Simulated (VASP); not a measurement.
AlN: geometry relaxation (part 2 of 3)

AlN (P6₃mc, 4 atoms in the cell); Kohn-Sham DFT of a periodic cell, PBE, VASP PAW PBE potentials, recommended, no spin polarisation (VASP 6.6.1); cutoff 350 eV, 12×12×6 k-mesh, Gaussian smearing of 0.02 eV. The structure derives from an entry of the Crystallography Open Database.

Geometry of the input (Å; fractional positions):
```
3.0884  0.0000  0.0000
-1.5442  2.6747  -0.0000
-0.0000  0.0000  4.9385
Al 0.3333  0.6667  0.9988
Al 0.6667  0.3333  0.4988
N  0.3333  0.6667  0.3812
N  0.6667  0.3333  0.8812
```

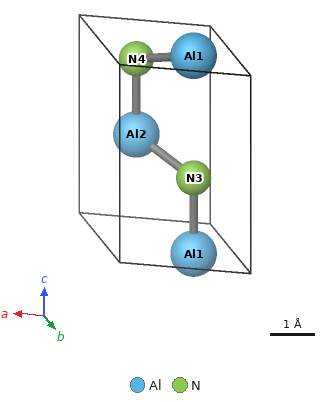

Fig. 1: The geometry at step 2, counting from 0 (ball-and-stick view of the cell of the calculation, seen at an oblique angle; atoms are numbered from 1 in the order of the input).

**Parts of OUTCAR, continued**
```
  FREE ENERGIE OF THE ION-ELECTRON SYSTEM (eV)
  ---------------------------------------------------
  free  energy   TOTEN  =       -29.6978232310 eV

  energy  without entropy=      -29.6978232310  energy(sigma->0) =      -29.69782323

--------------------------------------- Ionic step        2  -------------------------------------------

 number of electron      16.0000001 magnetization

------------------------ aborting loop because EDIFF is reached ----------------------------------------

  FORCE on cell =-STRESS in cart. coord.  units (eV):
  Direction    XX          YY          ZZ          XY          YZ          ZX
  --------------------------------------------------------------------------------------
  -------------------------------------------------------------------------------------
  Total        0.3381706      0.3381706      0.3079000     -0.0000000      0.0000000      0.0000000
  in kB       13.3960958     13.3960958     12.1969744     -0.0000000      0.0000000      0.0000000
  external PRESSURE =      12.9963887 kB  Pullay stress =       0.0000000 kB

 VOLUME and BASIS-vectors are now :
 -----------------------------------------------------------------------------
  energy-cutoff  :      350.00
  volume of cell :       40.45
      direct lattice vectors                 reciprocal lattice vectors
     3.079695844  0.000000000 -0.000000000     0.324707390  0.187469899 -0.000000000
    -1.539847922  2.667094835  0.000000000    -0.000000000  0.374939798 -0.000000000
     0.000000000  0.000000000  4.924043028     0.000000000 -0.000000000  0.203085147

 POSITION                                       TOTAL-FORCE (eV/Angst)
 -----------------------------------------------------------------------------------
     -0.00000      1.77806      4.91830         0.000000     -0.000000     -0.005125
      1.53985      0.88903      2.45628         0.000000     -0.000000     -0.005125
     -0.00000      1.77806      1.87688         0.000000      0.000000      0.005125
      1.53985      0.88903      4.33890        -0.000000      0.000000      0.005125
 -----------------------------------------------------------------------------------
    total drift:                               -0.000008      0.000005     -0.001091

  FREE ENERGIE OF THE ION-ELECTRON SYSTEM (eV)
  ---------------------------------------------------
  free  energy   TOTEN  =       -29.6974399311 eV

  energy  without entropy=      -29.6974399311  energy(sigma->0) =      -29.69743993

--------------------------------------- Ionic step        3  -------------------------------------------

 number of electron      16.0000001 magnetization

------------------------ aborting loop because EDIFF is reached ----------------------------------------

  FORCE on cell =-STRESS in cart. coord.  units (eV):
  Direction    XX          YY          ZZ          XY          YZ          ZX
  --------------------------------------------------------------------------------------
  -------------------------------------------------------------------------------------
  Total        0.0071727      0.0071727     -0.0101396     -0.0000000     -0.0000000      0.0000000
  in kB        0.2827238      0.2827238     -0.3996729     -0.0000000     -0.0000000      0.0000000
  external PRESSURE =       0.0552583 kB  Pullay stress =       0.0000000 kB

 VOLUME and BASIS-vectors are now :
 -----------------------------------------------------------------------------
  energy-cutoff  :      350.00
  volume of cell :       40.65
      direct lattice vectors                 reciprocal lattice vectors
     3.084749843  0.000000000 -0.000000000     0.324175395  0.187162752 -0.000000000
    -1.542374922  2.671471726  0.000000000    -0.000000000  0.374325504 -0.000000000
     0.000000000  0.000000000  4.932397337     0.000000000 -0.000000000  0.202741169

 POSITION                                       TOTAL-FORCE (eV/Angst)
 -----------------------------------------------------------------------------------
     -0.00000      1.78098      4.92664        -0.000000     -0.000000     -0.002025
      1.54237      0.89049      2.46044        -0.000000      0.000000     -0.002025
     -0.00000      1.78098      1.88007         0.000000      0.000000      0.002025
      1.54237      0.89049      4.34627        -0.000000     -0.000000      0.002025
 -----------------------------------------------------------------------------------
    total drift:                               -0.000009      0.000005     -0.000931

  FREE ENERGIE OF THE ION-ELECTRON SYSTEM (eV)
  ---------------------------------------------------
  free  energy   TOTEN  =       -29.6982536818 eV

  energy  without entropy=      -29.6982536818  energy(sigma->0) =      -29.69825368

--------------------------------------- Ionic step        4  -------------------------------------------

 number of electron      16.0000001 magnetization

------------------------ aborting loop because EDIFF is reached ----------------------------------------

  FORCE on cell =-STRESS in cart. coord.  units (eV):
  Direction    XX          YY          ZZ          XY          YZ          ZX
  --------------------------------------------------------------------------------------
  -------------------------------------------------------------------------------------
  Total        0.0020845      0.0020845     -0.0150229     -0.0000000      0.0000000      0.0000000
  in kB        0.0821580      0.0821580     -0.5921123     -0.0000000      0.0000000      0.0000000
  external PRESSURE =      -0.1425988 kB  Pullay stress =       0.0000000 kB

 VOLUME and BASIS-vectors are now :
 -----------------------------------------------------------------------------
  energy-cutoff  :      350.00
  volume of cell :       40.65
      direct lattice vectors                 reciprocal lattice vectors
     3.084823491  0.000000000 -0.000000000     0.324167656  0.187158284 -0.000000000
    -1.542411745  2.671535507  0.000000000    -0.000000000  0.374316567 -0.000000000
     0.000000000  0.000000000  4.932519077     0.000000000 -0.000000000  0.202736165

 POSITION                                       TOTAL-FORCE (eV/Angst)
 -----------------------------------------------------------------------------------
     -0.00000      1.78102      4.92676         0.000000     -0.000000     -0.001987
      1.54241      0.89051      2.46050         0.000000     -0.000000     -0.001987
     -0.00000      1.78102      1.88012        -0.000000     -0.000000      0.001987
      1.54241      0.89051      4.34638        -0.000000      0.000000      0.001987
 -----------------------------------------------------------------------------------
    total drift:                               -0.000009      0.000005     -0.000898

  FREE ENERGIE OF THE ION-ELECTRON SYSTEM (eV)
  ---------------------------------------------------
  free  energy   TOTEN  =       -29.6982535186 eV

  energy  without entropy=      -29.6982535186  energy(sigma->0) =      -29.69825352

--------------------------------------- Ionic step        5  -------------------------------------------

 number of electron      16.0000001 magnetization

------------------------ aborting loop because EDIFF is reached ----------------------------------------

  FORCE on cell =-STRESS in cart. coord.  units (eV):
  Direction    XX          YY          ZZ          XY          YZ          ZX
  --------------------------------------------------------------------------------------
  -------------------------------------------------------------------------------------
  Total       -0.0028587     -0.0028587     -0.0046852      0.0000000      0.0000000     -0.0000000
  in kB       -0.1126731     -0.1126731     -0.1846640      0.0000000      0.0000000     -0.0000000
  external PRESSURE =      -0.1366701 kB  Pullay stress =       0.0000000 kB

 VOLUME and BASIS-vectors are now :
 -----------------------------------------------------------------------------
  energy-cutoff  :      350.00
  volume of cell :       40.65
      direct lattice vectors                 reciprocal lattice vectors
     3.084999672  0.000000000 -0.000000000     0.324149143  0.187147595 -0.000000000
    -1.542499836  2.671688085  0.000000000    -0.000000000  0.374295190 -0.000000000
    -0.000000000  0.000000000  4.931908358     0.000000000 -0.000000000  0.202761270

 POSITION                                       TOTAL-FORCE (eV/Angst)
 -----------------------------------------------------------------------------------
     -0.00000      1.78113      4.92606        -0.000000      0.000000     -0.002123
      1.54250      0.89056      2.46011        -0.000000     -0.000000     -0.002123
     -0.00000      1.78113      1.87997         0.000000      0.000000      0.002123
      1.54250      0.89056      4.34592        -0.000000     -0.000000      0.002123
 -----------------------------------------------------------------------------------
    total drift:                               -0.000009      0.000005     -0.001073

  FREE ENERGIE OF THE ION-ELECTRON SYSTEM (eV)
  ---------------------------------------------------
  free  energy   TOTEN  =       -29.6982552557 eV

  energy  without entropy=      -29.6982552557  energy(sigma->0) =      -29.69825526

--------------------------------------- Ionic step        6  -------------------------------------------

 number of electron      16.0000001 magnetization

------------------------ aborting loop because EDIFF is reached ----------------------------------------

  FORCE on cell =-STRESS in cart. coord.  units (eV):
  Direction    XX          YY          ZZ          XY          YZ          ZX
  --------------------------------------------------------------------------------------
  -------------------------------------------------------------------------------------
  Total       -0.0056738     -0.0056738      0.0010461      0.0000000      0.0000000      0.0000000
  in kB       -0.2236303     -0.2236303      0.0412324      0.0000000      0.0000000      0.0000000
  external PRESSURE =      -0.1353427 kB  Pullay stress =       0.0000000 kB

 VOLUME and BASIS-vectors are now :
 -----------------------------------------------------------------------------
  energy-cutoff  :      350.00
  volume of cell :       40.65
      direct lattice vectors                 reciprocal lattice vectors
     3.085094983  0.000000000 -0.000000000     0.324139129  0.187141813 -0.000000000
    -1.542547492  2.671770627  0.000000000    -0.000000000  0.374283627 -0.000000000
    -0.000000000  0.000000000  4.931577970     0.000000000 -0.000000000  0.202774853

 POSITION                                       TOTAL-FORCE (eV/Angst)
 -----------------------------------------------------------------------------------
     -0.00000      1.78118      4.92569         0.000000     -0.000000     -0.002180
      1.54255      0.89059      2.45990         0.000000     -0.000000     -0.002180
     -0.00000      1.78118      1.87989         0.000000      0.000000      0.002180
      1.54255      0.89059      4.34568        -0.000000     -0.000000      0.002180
 -----------------------------------------------------------------------------------
    total drift:                               -0.000009      0.000005     -0.001305

  FREE ENERGIE OF THE ION-ELECTRON SYSTEM (eV)
  ---------------------------------------------------
  free  energy   TOTEN  =       -29.6982554495 eV

  energy  without entropy=      -29.6982554495  energy(sigma->0) =      -29.69825545

--------------------------------------- Ionic step        7  -------------------------------------------

 number of electron      16.0000001 magnetization

 Free energy of the ion-electron system (eV)
  ---------------------------------------------------
  ext. energy  EPLUGINS =         0.00000000
  ---------------------------------------------------
  free energy    TOTEN  =       -29.69825565 eV

  energy without entropy =      -29.69825565  energy(sigma->0) =      -29.69825565

 E-fermi :   6.5745     XC(G=0): -11.0313

 val. band max:        6.4459859737   @ k =   0.0000   0.0000   0.0000
 cond. band min:      10.8529968232   @ k =   0.0000   0.0000   0.0000
 fundamental gap:      4.4070108495
 Fermi energy:         6.5745462021

 k-point     1 :       0.0000    0.0000    0.0000
  band No.  band energies     occupation
      1      -8.9616      2.00000
      2      -6.7315      2.00000
      3       0.3161      2.00000
      4       5.5378      2.00000
      5       5.5378      2.00000
      6       6.1995      2.00000
      7       6.1995      2.00000
      8       6.4460      2.00000
      9      10.8530      0.00000
     10      13.3030      0.00000
     11      17.3556      0.00000
     12      17.7613      0.00000

 k-point     2 :       0.0833    0.0000    0.0000
  band No.  band energies     occupation
      1      -8.8706      2.00000
      2      -6.6798      2.00000
      3       0.4244      2.00000
      4       5.1209      2.00000
      5       5.4180      2.00000
      6       5.7874      2.00000
      7       6.1860      2.00000
      8       6.4026      2.00000
      9      11.2700      0.00000
     10      13.6758      0.00000
     11      16.9538      0.00000
     12      17.1375      0.00000

 k-point     3 :       0.1667   -0.0000    0.0000
  band No.  band energies     occupation
      1      -8.6050      2.00000
      2      -6.5386      2.00000
      3       0.7426      2.00000
      4       4.0979      2.00000
      5       4.9111      2.00000
      6       5.1385      2.00000
      7       6.1305      2.00000
      8       6.2657      2.00000
      9      12.1285      0.00000
     10      14.3618      0.00000
     11      15.7957      0.00000
     12      16.4070      0.00000

 k-point     4 :       0.2500    0.0000    0.0000
  band No.  band energies     occupation
      1      -8.1911      2.00000
      2      -6.3523      2.00000
      3       1.2462      2.00000
      4       2.9020      2.00000
      5       3.9328      2.00000
      6       4.8129      2.00000
      7       5.9894      2.00000
      8       6.0084      2.00000
      9      12.8128      0.00000
     10      14.1758      0.00000
     11      14.6999      0.00000
     12      16.7200      0.00000

 k-point     5 :       0.3333   -0.0000    0.0000
  band No.  band energies     occupation
      1      -7.6822      2.00000
      2      -6.1979      2.00000
      3       1.8411      2.00000
      4       1.9013      2.00000
      5       3.0550      2.00000
      6       4.5344      2.00000
      7       5.5448      2.00000
      8       5.8717      2.00000
      9      12.7911      0.00000
     10      13.2275      0.00000
     11      14.6191      0.00000
     12      17.0003      0.00000

 [... the levels of 18 k-points are left out ...]

 k-point    24 :       0.3333   -0.0000    0.1667
  band No.  band energies     occupation
      1      -7.5971      2.00000
      2      -6.3147      2.00000
      3       1.4199      2.00000
      4       2.4202      2.00000
      5       3.0318      2.00000
      6       4.6088      2.00000
      7       5.6275      2.00000
      8       5.7641      2.00000
      9      12.4047      0.00000
     10      13.2020      0.00000
     11      15.1580      0.00000
     12      16.8434      0.00000

 [... further k-points ...]

------------------------ aborting loop because EDIFF is reached ----------------------------------------

  FORCE on cell =-STRESS in cart. coord.  units (eV):
  Direction    XX          YY          ZZ          XY          YZ          ZX
  --------------------------------------------------------------------------------------
  -------------------------------------------------------------------------------------
  Total        0.0068549      0.0068549      0.0021447     -0.0000000      0.0000000     -0.0000000
  in kB        0.2702181      0.2702181      0.0845450     -0.0000000      0.0000000     -0.0000000
  external PRESSURE =       0.2083271 kB  Pullay stress =       0.0000000 kB

 VOLUME and BASIS-vectors are now :
 -----------------------------------------------------------------------------
  energy-cutoff  :      350.00
  volume of cell :       40.64
      direct lattice vectors                 reciprocal lattice vectors
     3.084961720  0.000000000  0.000000000     0.324153131  0.187149897 -0.000000000
    -1.542480860  2.671655217  0.000000000    -0.000000000  0.374299795 -0.000000000
    -0.000000000  0.000000000  4.931385065    -0.000000000 -0.000000000  0.202782786

 POSITION                                       TOTAL-FORCE (eV/Angst)
 -----------------------------------------------------------------------------------
     -0.00000      1.78110      4.92536        -0.000000     -0.000000      0.001481
      1.54248      0.89055      2.45966         0.000000      0.000000      0.001481
     -0.00000      1.78110      1.87995        -0.000000      0.000000     -0.001481
      1.54248      0.89055      4.34565         0.000000     -0.000000     -0.001481
 -----------------------------------------------------------------------------------
    total drift:                               -0.000008      0.000005     -0.001162

  FREE ENERGIE OF THE ION-ELECTRON SYSTEM (eV)
  ---------------------------------------------------
  free  energy   TOTEN  =       -29.6982556517 eV

  energy  without entropy=      -29.6982556517  energy(sigma->0) =      -29.69825565

 reached required accuracy - stopping structural energy minimisation
```

**CONTCAR**
```
AlN
   1.00000000000000
     3.0849617197282835    0.0000000000000649    0.0000000000000000
    -1.5424808599140292    2.6716552170313452    0.0000000000000000
    -0.0000000000000000    0.0000000000000000    4.9313850645108825
  Al              N
     2     2
Direct
     0.3333333300000021    0.6666666699999979    0.9987776269020870
     0.6666666699999979    0.3333333300000021    0.4987776269020869
     0.3333333300000021    0.6666666699999979    0.3812223730979156
     0.6666666699999979    0.3333333300000021    0.8812223730979155

  0.00000000E+00  0.00000000E+00  0.00000000E+00
  0.00000000E+00  0.00000000E+00  0.00000000E+00
  0.00000000E+00  0.00000000E+00  0.00000000E+00
  0.00000000E+00  0.00000000E+00  0.00000000E+00
```

**Trajectory as extended XYZ (Å, eV, eV/Å), 7 frames, from step=0 to step=6**
```
4
Lattice="3.0884 0.0000 0.0000 -1.5442 2.6747 0.0000 0.0000 0.0000 4.9385" Properties=species:S:1:pos:R:3:forces:R:3 step=0 energy=-29.69782
Al    0.0000    1.7831    4.9327    0.0000   0.0000   0.0002
Al    1.5442    0.8916    2.4635    0.0000   0.0000   0.0002
N     0.0000    1.7831    1.8824    0.0000   0.0000  -0.0002
N     1.5442    0.8916    4.3516    0.0000   0.0000  -0.0002
4
Lattice="3.0797 0.0000 -0.0000 -1.5398 2.6671 0.0000 0.0000 0.0000 4.9240" Properties=species:S:1:pos:R:3:forces:R:3 step=1 energy=-29.69744
Al    0.0000    1.7781    4.9183    0.0000   0.0000  -0.0051
Al    1.5398    0.8890    2.4563    0.0000   0.0000  -0.0051
N     0.0000    1.7781    1.8769    0.0000   0.0000   0.0051
N     1.5398    0.8890    4.3389    0.0000   0.0000   0.0051
4
Lattice="3.0847 0.0000 -0.0000 -1.5424 2.6715 0.0000 0.0000 0.0000 4.9324" Properties=species:S:1:pos:R:3:forces:R:3 step=2 energy=-29.69825
Al    0.0000    1.7810    4.9266    0.0000   0.0000  -0.0020
Al    1.5424    0.8905    2.4604    0.0000   0.0000  -0.0020
N     0.0000    1.7810    1.8801    0.0000   0.0000   0.0020
N     1.5424    0.8905    4.3463    0.0000   0.0000   0.0020
4
Lattice="3.0848 0.0000 -0.0000 -1.5424 2.6715 0.0000 0.0000 0.0000 4.9325" Properties=species:S:1:pos:R:3:forces:R:3 step=3 energy=-29.69825
Al    0.0000    1.7810    4.9268    0.0000   0.0000  -0.0020
Al    1.5424    0.8905    2.4605    0.0000   0.0000  -0.0020
N     0.0000    1.7810    1.8801    0.0000   0.0000   0.0020
N     1.5424    0.8905    4.3464    0.0000   0.0000   0.0020
4
Lattice="3.0850 0.0000 -0.0000 -1.5425 2.6717 0.0000 -0.0000 0.0000 4.9319" Properties=species:S:1:pos:R:3:forces:R:3 step=4 energy=-29.69826
Al    0.0000    1.7811    4.9261    0.0000   0.0000  -0.0021
Al    1.5425    0.8906    2.4601    0.0000   0.0000  -0.0021
N     0.0000    1.7811    1.8800    0.0000   0.0000   0.0021
N     1.5425    0.8906    4.3459    0.0000   0.0000   0.0021
```

(Continued in part 3 of 3.)

Run time: the PBE cell relaxation behind this (4 atoms in its input) needed 53 s on one MPI rank of AMD EPYC 7R13 (Zen 3). Launch command: `mpirun -np 1 vasp_std > vasp.out`. The host was shared with other jobs, which can slow a run.

Refining the calculation:

There is a fault in the input of the VASP run above. ENCUT = 350 eV lies below the default cutoff (ENMAX) of the N potential. An incomplete basis shows most in the stress, where it acts as a false pressure (Pulay stress), and so also in a relaxed cell. The usual choice for stresses is about 1.3 times the largest ENMAX.

The run was repeated with this line in the INCAR, and nothing else changed:

```
ENCUT = 520
```

|  | first run | second run |
| --- | --- | --- |
| relaxed volume per atom (Å³) | 10.16 | 10.63 |
| relaxed length of the first cell vector (Å) | 3.085 | 3.129 |
| relaxed length of the third cell vector (Å) | 4.931 | 5.016 |
| gap on the k mesh (eV) | 4.41 | 4.05 |

With the change the relaxed volume per atom grows by 0.47 Å³ (4.6 %) and the gap falls by 0.36 eV. As far as this setting goes, the second run's values are the better ones. The other settings and the input cell are as before, and weren't tested.

Both runs used VASP 6.6.1, the later one in a build with local bug fixes that don't change this comparison. The second took 74 s on one core of an Intel Xeon 6975P-C, on a shared host.
